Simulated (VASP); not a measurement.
## Geometry relaxation, with input and output: Cd4TeO3 (part 4 of 4)

Continued. System: Cd4TeO3 (P1, 8 atoms in the cell). Method: Kohn-Sham DFT of a periodic cell, PBE, VASP PAW PBE potentials, recommended, no spin polarisation (VASP 6.6.1); cutoff 520 eV, 6×6×6 k-mesh, Gaussian smearing of 0.15 eV. The structure was built on a prototype by a generator; it need not be a known phase.

Geometry of the input (Å; fractional positions):
```
-2.7785  2.7245  5.0097
2.8575  -2.9075  5.1548
2.7703  2.8992  -5.1110
Cd 0.1350  0.1624  0.5893
Cd 0.5280  0.5762  0.3907
Cd 0.4392  0.8721  0.0375
Cd 0.8913  0.4453  0.0188
Te 0.9713  0.9692  0.9533
O  0.5193  0.4799  0.9908
O  0.7599  0.2581  0.4884
O  0.2424  0.7459  0.4836
```

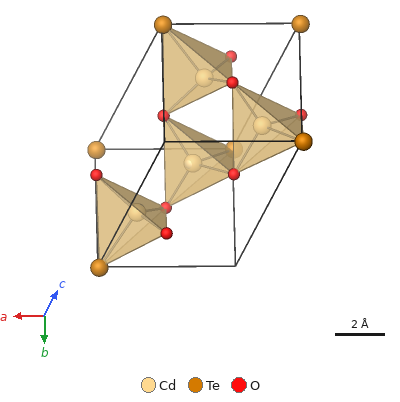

The geometry at step 12, counting from 0 (polyhedral view of the reduced cell, seen at an oblique angle; polyhedra are completed across the faces of the cell).

### Parts of OUTCAR, continued
```
 k-point     2 :       0.1667    0.0000   -0.0000
  band No.  band energies     occupation
      1     -15.5040      2.00000
      2     -15.2238      2.00000
      3     -15.1368      2.00000
      4      -9.1070      2.00000
      5      -6.3030      2.00000
      6      -6.1775      2.00000
      7      -6.1693      2.00000
      8      -6.0788      2.00000
      9      -6.0579      2.00000
     10      -6.0064      2.00000
     11      -5.9718      2.00000
     12      -5.8647      2.00000
     13      -5.8004      2.00000
     14      -5.7495      2.00000
     15      -5.7093      2.00000
     16      -5.6740      2.00000
     17      -5.6632      2.00000
     18      -5.5937      2.00000
     19      -5.5789      2.00000
     20      -5.5563      2.00000
     21      -5.5530      2.00000
     22      -5.2390      2.00000
     23      -5.2050      2.00000
     24      -5.1293      2.00000
     25      -2.4025      2.00000
     26      -2.1420      2.00000
     27      -1.9078      2.00000
     28      -1.1432      2.00000
     29      -1.0450      2.00000
     30      -0.8886      2.00000
     31      -0.7481      2.00000
     32      -0.2405      2.00000
     33      -0.1171      2.00000
     34       0.2075      2.00000
     35       1.0357      1.99258
     36       1.1247      1.93410
     37       1.9133      0.00000
     38       5.2254      0.00000
     39       5.7958      0.00000
     40       5.9815      0.00000
     41       6.3748      0.00000
     42       6.8861      0.00000
     43       6.9780      0.00000

 k-point     3 :       0.3333    0.0000   -0.0000
  band No.  band energies     occupation
      1     -15.4874      2.00000
      2     -15.2133      2.00000
      3     -15.1598      2.00000
      4      -9.0715      2.00000
      5      -6.2743      2.00000
      6      -6.1631      2.00000
      7      -6.1384      2.00000
      8      -6.0899      2.00000
      9      -6.0449      2.00000
     10      -5.9878      2.00000
     11      -5.9166      2.00000
     12      -5.8887      2.00000
     13      -5.8588      2.00000
     14      -5.7770      2.00000
     15      -5.7138      2.00000
     16      -5.7055      2.00000
     17      -5.6752      2.00000
     18      -5.6332      2.00000
     19      -5.6004      2.00000
     20      -5.5579      2.00000
     21      -5.5465      2.00000
     22      -5.3798      2.00000
     23      -5.1909      2.00000
     24      -5.1775      2.00000
     25      -2.4704      2.00000
     26      -2.0356      2.00000
     27      -1.9646      2.00000
     28      -1.2224      2.00000
     29      -1.0433      2.00000
     30      -0.6912      2.00000
     31      -0.6179      2.00000
     32      -0.4965      2.00000
     33       0.0349      2.00000
     34       0.3770      2.00000
     35       0.8114      2.00000
     36       0.9865      1.99832
     37       2.9143      0.00000
     38       4.8184      0.00000
     39       5.6486      0.00000
     40       6.1029      0.00000
     41       6.6084      0.00000
     42       6.8991      0.00000
     43       7.4866      0.00000

 k-point     4 :       0.5000    0.0000    0.0000
  band No.  band energies     occupation
      1     -15.4790      2.00000
      2     -15.1942      2.00000
      3     -15.1849      2.00000
      4      -9.0526      2.00000
      5      -6.2576      2.00000
      6      -6.1588      2.00000
      7      -6.1386      2.00000
      8      -6.0325      2.00000
      9      -6.0027      2.00000
     10      -5.9869      2.00000
     11      -5.9495      2.00000
     12      -5.9303      2.00000
     13      -5.8305      2.00000
     14      -5.7890      2.00000
     15      -5.7765      2.00000
     16      -5.7041      2.00000
     17      -5.6778      2.00000
     18      -5.6725      2.00000
     19      -5.6038      2.00000
     20      -5.5531      2.00000
     21      -5.5109      2.00000
     22      -5.5081      2.00000
     23      -5.1992      2.00000
     24      -5.1662      2.00000
     25      -2.3617      2.00000
     26      -2.2313      2.00000
     27      -1.7512      2.00000
     28      -1.2966      2.00000
     29      -1.0697      2.00000
     30      -1.0397      2.00000
     31      -0.4122      2.00000
     32      -0.2545      2.00000
     33       0.1241      2.00000
     34       0.4565      2.00000
     35       0.6781      2.00000
     36       0.8634      1.99998
     37       3.7334      0.00000
     38       4.0670      0.00000
     39       5.9185      0.00000
     40       6.0613      0.00000
     41       6.8797      0.00000
     42       7.0785      0.00000
     43       7.3184      0.00000

 k-point     5 :      -0.0000    0.1667   -0.0000
  band No.  band energies     occupation
      1     -15.5040      2.00000
      2     -15.2239      2.00000
      3     -15.1369      2.00000
      4      -9.1071      2.00000
      5      -6.3031      2.00000
      6      -6.1784      2.00000
      7      -6.1689      2.00000
      8      -6.0793      2.00000
      9      -6.0571      2.00000
     10      -6.0059      2.00000
     11      -5.9718      2.00000
     12      -5.8651      2.00000
     13      -5.8000      2.00000
     14      -5.7495      2.00000
     15      -5.7089      2.00000
     16      -5.6747      2.00000
     17      -5.6626      2.00000
     18      -5.5943      2.00000
     19      -5.5793      2.00000
     20      -5.5567      2.00000
     21      -5.5517      2.00000
     22      -5.2396      2.00000
     23      -5.2055      2.00000
     24      -5.1287      2.00000
     25      -2.4010      2.00000
     26      -2.1431      2.00000
     27      -1.9076      2.00000
     28      -1.1440      2.00000
     29      -1.0439      2.00000
     30      -0.8909      2.00000
     31      -0.7463      2.00000
     32      -0.2378      2.00000
     33      -0.1188      2.00000
     34       0.2059      2.00000
     35       1.0368      1.99235
     36       1.1214      1.93846
     37       1.9164      0.00000
     38       5.2232      0.00000
     39       5.7948      0.00000
     40       5.9828      0.00000
     41       6.3786      0.00000
     42       6.8934      0.00000
     43       6.9720      0.00000

 [... the levels of 18 k-points are left out ...]

 k-point    24 :       0.5000    0.0000    0.1667
  band No.  band energies     occupation
      1     -15.4799      2.00000
      2     -15.2137      2.00000
      3     -15.1645      2.00000
      4      -9.0578      2.00000
      5      -6.2675      2.00000
      6      -6.1472      2.00000
      7      -6.1315      2.00000
      8      -6.0593      2.00000
      9      -6.0349      2.00000
     10      -5.9991      2.00000
     11      -5.9044      2.00000
     12      -5.8762      2.00000
     13      -5.8483      2.00000
     14      -5.7845      2.00000
     15      -5.7510      2.00000
     16      -5.7262      2.00000
     17      -5.6759      2.00000
     18      -5.6124      2.00000
     19      -5.5919      2.00000
     20      -5.5595      2.00000
     21      -5.5313      2.00000
     22      -5.4286      2.00000
     23      -5.2477      2.00000
     24      -5.2264      2.00000
     25      -2.4843      2.00000
     26      -2.3074      2.00000
     27      -2.0447      2.00000
     28      -1.1981      2.00000
     29      -0.9285      2.00000
     30      -0.6874      2.00000
     31      -0.4679      2.00000
     32      -0.3199      2.00000
     33       0.1090      2.00000
     34       0.3948      2.00000
     35       0.8665      1.99998
     36       0.9723      1.99894
     37       3.3235      0.00000
     38       4.4263      0.00000
     39       5.3092      0.00000
     40       6.0512      0.00000
     41       6.5813      0.00000
     42       7.1726      0.00000
     43       7.5477      0.00000

 [... further k-points ...]

------------------------ aborting loop because EDIFF is reached ----------------------------------------

  FORCE on cell =-STRESS in cart. coord.  units (eV):
  Direction    XX          YY          ZZ          XY          YZ          ZX
  --------------------------------------------------------------------------------------
  -------------------------------------------------------------------------------------
  Total       -0.0094574     -0.0165396     -0.0072533     -0.0047749      0.0013496     -0.0196699
  in kB       -0.0927059     -0.1621300     -0.0711002     -0.0468056      0.0132292     -0.1928141
  external PRESSURE =      -0.1086453 kB  Pullay stress =       0.0000000 kB

 VOLUME and BASIS-vectors are now :
 -----------------------------------------------------------------------------
  energy-cutoff  :      520.00
  volume of cell :      163.45
      direct lattice vectors                 reciprocal lattice vectors
    -2.823977753  2.837362793  5.116453710    -0.000004455  0.176707862  0.097450917
     2.836073604 -2.818019267  5.110047265     0.176697108 -0.000090252  0.097576331
     2.819647360  2.814487376 -5.103384356     0.176923336  0.177070027 -0.000544194

 POSITION                                       TOTAL-FORCE (eV/Angst)
 -----------------------------------------------------------------------------------
      1.63709      1.61614     -1.45448        -0.001336      0.006563     -0.015743
      1.16561      1.14018      3.62145        -0.004177      0.016105      0.010952
      4.00734      1.64221      1.54018        -0.014710      0.000940      0.006039
      1.65163      3.99041      1.53662         0.008555     -0.015889      0.016490
      2.79984      2.79598      5.15219         0.022484      0.009259     -0.003452
      2.81309      2.79858      0.03872         0.001272     -0.003619      0.002875
     -0.00263      2.81312      2.59519        -0.006035     -0.015033     -0.006792
      2.83050     -0.02050      2.58940        -0.006052      0.001673     -0.010368
 -----------------------------------------------------------------------------------
    total drift:                                0.001520      0.013182     -0.009277

  FREE ENERGIE OF THE ION-ELECTRON SYSTEM (eV)
  ---------------------------------------------------
  free  energy   TOTEN  =       -27.1590147337 eV

  energy  without entropy=      -27.1565608103  energy(sigma->0) =      -27.15778777

 reached required accuracy - stopping structural energy minimisation
```

### CONTCAR
```
Cd4TeO3
   1.00000000000000
    -2.8239777525388186    2.8373627926520624    5.1164537102812018
     2.8360736037740368   -2.8180192665694639    5.1100472645806345
     2.8196473603242507    2.8144873760758191   -5.1033843559626675
  Cd              Te              O
     4     1     3
Direct
     0.1438369949019700    0.1471998586289987    0.5766006147226765
     0.5543861680338732    0.5592250705604557    0.4061447300686772
     0.4402644542645182    0.8582224493642494    0.9989395263837826
     0.8548756703772612    0.4414168426315583    0.9979590152960145
     0.9961447106132992    0.9972028955127636    0.9876373513005058
     0.4982923298361543    0.5005910121729436    0.9932257531891355
     0.7500031932169166    0.2525095696122642    0.4962404750044556
     0.2487046887560038    0.7528076215167561    0.4957434740347562

  0.00000000E+00  0.00000000E+00  0.00000000E+00
  0.00000000E+00  0.00000000E+00  0.00000000E+00
  0.00000000E+00  0.00000000E+00  0.00000000E+00
  0.00000000E+00  0.00000000E+00  0.00000000E+00
  0.00000000E+00  0.00000000E+00  0.00000000E+00
  0.00000000E+00  0.00000000E+00  0.00000000E+00
  0.00000000E+00  0.00000000E+00  0.00000000E+00
  0.00000000E+00  0.00000000E+00  0.00000000E+00
```

### Trajectory as extended XYZ (Å, eV, eV/Å), 11 of the 24 frames kept, from step=0 to step=23
```
8
Lattice="-2.7785 2.7245 5.0097 2.8575 -2.9075 5.1548 2.7703 2.8992 -5.1110" Properties=species:S:1:pos:R:3:forces:R:3 step=0 energy=-26.44980
Cd    1.7218    1.6041   -1.4989   -1.0810   0.6514   0.5796
Cd    1.2618    0.8962    3.6182   -1.2947   0.4186  -0.0118
Cd    1.3756   -1.2300    6.5041   -0.8407   0.3528   0.2663
Cd   -1.1518    1.1882    6.6643   -0.7461  -1.2030  -0.7408
Te    2.7116    2.5923    4.9898    1.0832   0.5806   0.3540
O     2.6732    2.8922    0.0116    0.4320  -0.5270   0.2743
O    -0.0210    2.7358    2.6418    0.8036  -0.7030  -0.7875
O     2.7976   -0.1063    2.5879    1.6436   0.4296   0.0660
8
Lattice="-2.8254 2.9225 5.1674 2.8740 -2.8127 5.1330 2.8348 2.8230 -5.1060" Properties=species:S:1:pos:R:3:forces:R:3 step=2 energy=-26.93697
Cd    1.7147    1.6272   -1.4548   -0.3452  -0.0261   0.1902
Cd    1.2222    1.0416    3.6913   -0.0392   0.4165  -0.2085
Cd    1.3396   -1.0493    6.5654   -0.3211  -0.0316   0.2314
Cd   -1.2138    1.3575    6.7651    0.1358  -0.3396  -0.0611
Te    2.7851    2.8270    5.1408    0.1595   0.3979   0.1034
O     2.7371    2.9450    0.0976    0.1906  -0.4852   0.1765
O     0.0100    2.8452    2.7271    0.1144  -0.0057  -0.3534
O     2.8928   -0.0075    2.6152    0.1053   0.0738  -0.0785
8
Lattice="-2.7850 2.8895 5.1386 2.8196 -2.7344 5.0704 2.8043 2.7546 -5.0512" Properties=species:S:1:pos:R:3:forces:R:3 step=5 energy=-27.08683
Cd    1.6589    1.5962   -1.4135    0.0072  -0.0125   0.0144
Cd    1.1915    1.0908    3.6377   -0.0114   0.1759  -0.0350
Cd    1.2709   -1.0072    6.5370   -0.1644  -0.1504   0.2699
Cd   -1.1852    1.3167    6.7047    0.1547  -0.0909  -0.0381
Te    2.7579    2.8480    5.1169   -0.0023   0.0268   0.1173
O     2.7196    2.8468    0.1218    0.1242  -0.1154  -0.1063
O     0.0255    2.8040    2.6738   -0.0328   0.0924  -0.1191
O     2.8638    0.0258    2.5747   -0.0753   0.0742  -0.1031
8
Lattice="-2.7884 2.8635 5.1403 2.8329 -2.7546 5.1026 2.8007 2.7676 -5.0779" Properties=species:S:1:pos:R:3:forces:R:3 step=7 energy=-27.10697
Cd    1.6487    1.5948   -1.4132    0.0391   0.0319  -0.0718
Cd    1.1986    1.1003    3.6301   -0.1200   0.0227   0.1125
Cd    1.2621   -1.0493    6.5945   -0.1640  -0.0798   0.1472
Cd    1.6386    4.0290    1.6440    0.0147   0.0657  -0.1527
Te    2.7625    2.8364    5.1293    0.0932  -0.1778   0.2012
O     2.7263    2.8101    0.1159    0.2597   0.0535  -0.2164
O     0.0270    2.7888    2.6486   -0.0539   0.1242  -0.0188
O     2.8704    0.0229    2.5732   -0.0689  -0.0405  -0.0012
8
Lattice="-2.8204 2.8645 5.1763 2.8390 -2.7727 5.1336 2.8423 2.7953 -5.1233" Properties=species:S:1:pos:R:3:forces:R:3 step=9 energy=-27.13174
Cd    1.6679    1.6113   -1.4325   -0.0852  -0.0589  -0.0124
Cd    1.1858    1.1260    3.6539    0.0011   0.0510   0.0642
Cd    1.2167   -1.0851    6.6788    0.0079  -0.0426   0.0022
Cd   -1.1707    1.2467    6.7458    0.0177  -0.0334  -0.1501
Te    2.7897    2.8359    5.1839    0.0843   0.0096   0.0197
O     2.7954    2.8178    0.0759    0.1035   0.0913  -0.0532
O     0.0191    2.8185    2.6430   -0.0164   0.0596   0.0022
O     2.8776    0.0263    2.5734   -0.1128  -0.0766   0.1274
8
Lattice="-2.8076 2.8202 5.1385 2.8141 -2.7691 5.1114 2.8396 2.8020 -5.1079" Properties=species:S:1:pos:R:3:forces:R:3 step=12 energy=-27.14391
Cd    1.6557    1.6068   -1.4362   -0.1047  -0.0377   0.0103
Cd    1.1638    1.1335    3.6372    0.0829   0.1009  -0.0722
Cd    4.0069    1.6769    1.5745    0.1115   0.0395  -0.1018
Cd   -1.1538    1.2002    6.6703    0.0394  -0.1412  -0.0308
Te    2.7942    2.7930    5.1717    0.0130   0.1856  -0.1265
O     2.8346    2.8020    0.0299   -0.1001  -0.0161   0.1357
O     0.0140    2.8135    2.6001    0.0311  -0.0490   0.0016
O     2.8409    0.0172    2.5578   -0.0731  -0.0820   0.1836
8
Lattice="-2.8061 2.8286 5.1399 2.8232 -2.7744 5.1169 2.8334 2.8024 -5.1076" Properties=species:S:1:pos:R:3:forces:R:3 step=14 energy=-27.15107
Cd    1.6533    1.6066   -1.4338   -0.0678  -0.0165  -0.0092
Cd    1.1735    1.1293    3.6370    0.0225   0.0655  -0.0151
Cd    1.1890   -1.1183    6.6728    0.0421  -0.0066  -0.0454
Cd   -1.1528    1.2049    6.6821    0.0005  -0.0665  -0.0589
Te    2.7934    2.8036    5.1658    0.0498   0.0807  -0.0403
O     2.8170    2.8057    0.0462   -0.0082   0.0107   0.0358
O     0.0172    2.8105    2.6083    0.0167  -0.0083   0.0056
O     2.8486    0.0143    2.5672   -0.0557  -0.0591   0.1276
8
Lattice="-2.8050 2.8273 5.1294 2.8285 -2.7871 5.1175 2.8260 2.8088 -5.1047" Properties=species:S:1:pos:R:3:forces:R:3 step=16 energy=-27.15486
Cd    1.6432    1.6065   -1.4344   -0.0022   0.0332  -0.0266
Cd    1.1768    1.1307    3.6310   -0.0174   0.0305   0.0061
Cd    1.1986   -1.1300    6.6634   -0.0179  -0.0318  -0.0139
Cd   -1.1493    1.1915    6.6678   -0.0396  -0.0035  -0.0273
Te    2.7971    2.8046    5.1543    0.0500  -0.0038   0.0392
O     2.8114    2.8063    0.0481    0.0368  -0.0159  -0.0237
O     0.0177    2.8082    2.6027    0.0019   0.0065   0.0063
O     2.8435    0.0014    2.5799   -0.0115  -0.0151   0.0400
8
Lattice="-2.8127 2.8345 5.1305 2.8294 -2.7936 5.1146 2.8268 2.8085 -5.1054" Properties=species:S:1:pos:R:3:forces:R:3 step=18 energy=-27.15623
Cd    1.6403    1.6084   -1.4376    0.0169   0.0196  -0.0335
Cd    1.1729    1.1357    3.6296   -0.0066   0.0175   0.0059
Cd    1.1960   -1.1352    6.6587   -0.0230  -0.0461  -0.0039
Cd    1.6681    4.0012    1.5581   -0.0072  -0.0056  -0.0185
Te    2.7962    2.8066    5.1533    0.0237  -0.0044   0.0478
O     2.8114    2.8055    0.0457    0.0237  -0.0039  -0.0082
O     0.0134    2.8119    2.6031   -0.0176   0.0127   0.0062
O     2.8400   -0.0050    2.5848   -0.0099   0.0101   0.0044
8
Lattice="-2.8207 2.8384 5.1231 2.8317 -2.8068 5.1093 2.8229 2.8099 -5.1033" Properties=species:S:1:pos:R:3:forces:R:3 step=21 energy=-27.15799
Cd    1.6382    1.6131   -1.4462    0.0047  -0.0063  -0.0284
Cd    1.1668    1.1388    3.6244    0.0027   0.0181   0.0008
Cd    1.1908   -1.1552    6.6474   -0.0284  -0.0140   0.0058
Cd    1.6544    3.9968    1.5452    0.0311  -0.0291   0.0035
Te    2.7950    2.8000    5.1524    0.0163   0.0231   0.0038
O     2.8116    2.8008    0.0395    0.0029   0.0015   0.0297
O     0.0039    2.8142    2.5991   -0.0196  -0.0056  -0.0003
O     2.8333   -0.0146    2.5879   -0.0096   0.0123  -0.0151
8
Lattice="-2.8240 2.8374 5.1165 2.8361 -2.8180 5.1100 2.8196 2.8145 -5.1034" Properties=species:S:1:pos:R:3:forces:R:3 step=23 energy=-27.15901
Cd    1.6371    1.6161   -1.4545   -0.0013   0.0066  -0.0157
Cd    1.1656    1.1402    3.6214   -0.0042   0.0161   0.0110
Cd    4.0073    1.6422    1.5402   -0.0147   0.0009   0.0060
Cd    1.6516    3.9904    1.5366    0.0086  -0.0159   0.0165
Te    2.7998    2.7960    5.1522    0.0225   0.0093  -0.0035
O     2.8131    2.7986    0.0387    0.0013  -0.0036   0.0029
O    -0.0026    2.8131    2.5952   -0.0060  -0.0150  -0.0068
O     2.8305   -0.0205    2.5894   -0.0061   0.0017  -0.0104
```

### Summary

| quantity | value |
| --- | --- |
| outcome | converged |
| space group (tolerance 0.01 Å) | P1 (1) |
| electrons treated | 72 |
| free energy | −27.1590 eV |
| gap on the k-point mesh | none (metallic) |
| pressure | −0.01 GPa |
| final volume | 163.45 Å³ |
| largest force (length of the vector) at the end | 0.025 eV/Å |
| final cell | a = 6.496 Å, b = 6.488 Å, c = 6.474 Å, α = 128.26°, β = 128.34°, γ = 76.08° |
| hardware | 8 threads of Intel Xeon (Emerald Rapids), 450 GiB of memory available, shared host |
| wall time | 13 min (CPU time 1.7 h) |
| peak memory | 0.58 GiB |

A closer look at the VASP input:

There is a warning in the output of the VASP run above:

```
You have a (more or less) 'small supercell' and for smaller cells
it is recommended to use the reciprocal-space projection scheme!
The real-space optimization is not efficient for small cells and it
is also less accurate ...
Therefore, set LREAL=.FALSE. in the INCAR file.
```

LREAL = Auto evaluates the projectors on a real-space grid. That approximation is meant to save time in large cells, and LREAL = .FALSE. avoids its error.

So the calculation was run again with this line in the INCAR, and nothing else changed:

```
LREAL = .FALSE.
```

The warning no longer appears.

|  | first run | second run |
| --- | --- | --- |
| energy per atom, σ → 0 (eV) | -3.3947 | -3.3947 |
| relaxed volume per atom (Å³) | 20.43 | 20.43 |
| relaxed length of the first cell vector (Å) | 6.496 | 6.494 |
| relaxed length of the second cell vector (Å) | 6.488 | 6.490 |
| relaxed length of the third cell vector (Å) | 6.474 | 6.478 |

Here the values hardly move, which could only be known by checking.

Both runs used VASP 6.6.1, the later one in a build with local bug fixes that don't change this comparison. The second took 142 min on one core of an Intel Xeon Platinum 8375C, on a shared host.

The calculation was launched with:

```sh
cat potpaw_PBE.64/Cd/POTCAR potpaw_PBE.64/Te/POTCAR potpaw_PBE.64/O/POTCAR > POTCAR
mpirun -np 8 vasp_std > vasp.out
```
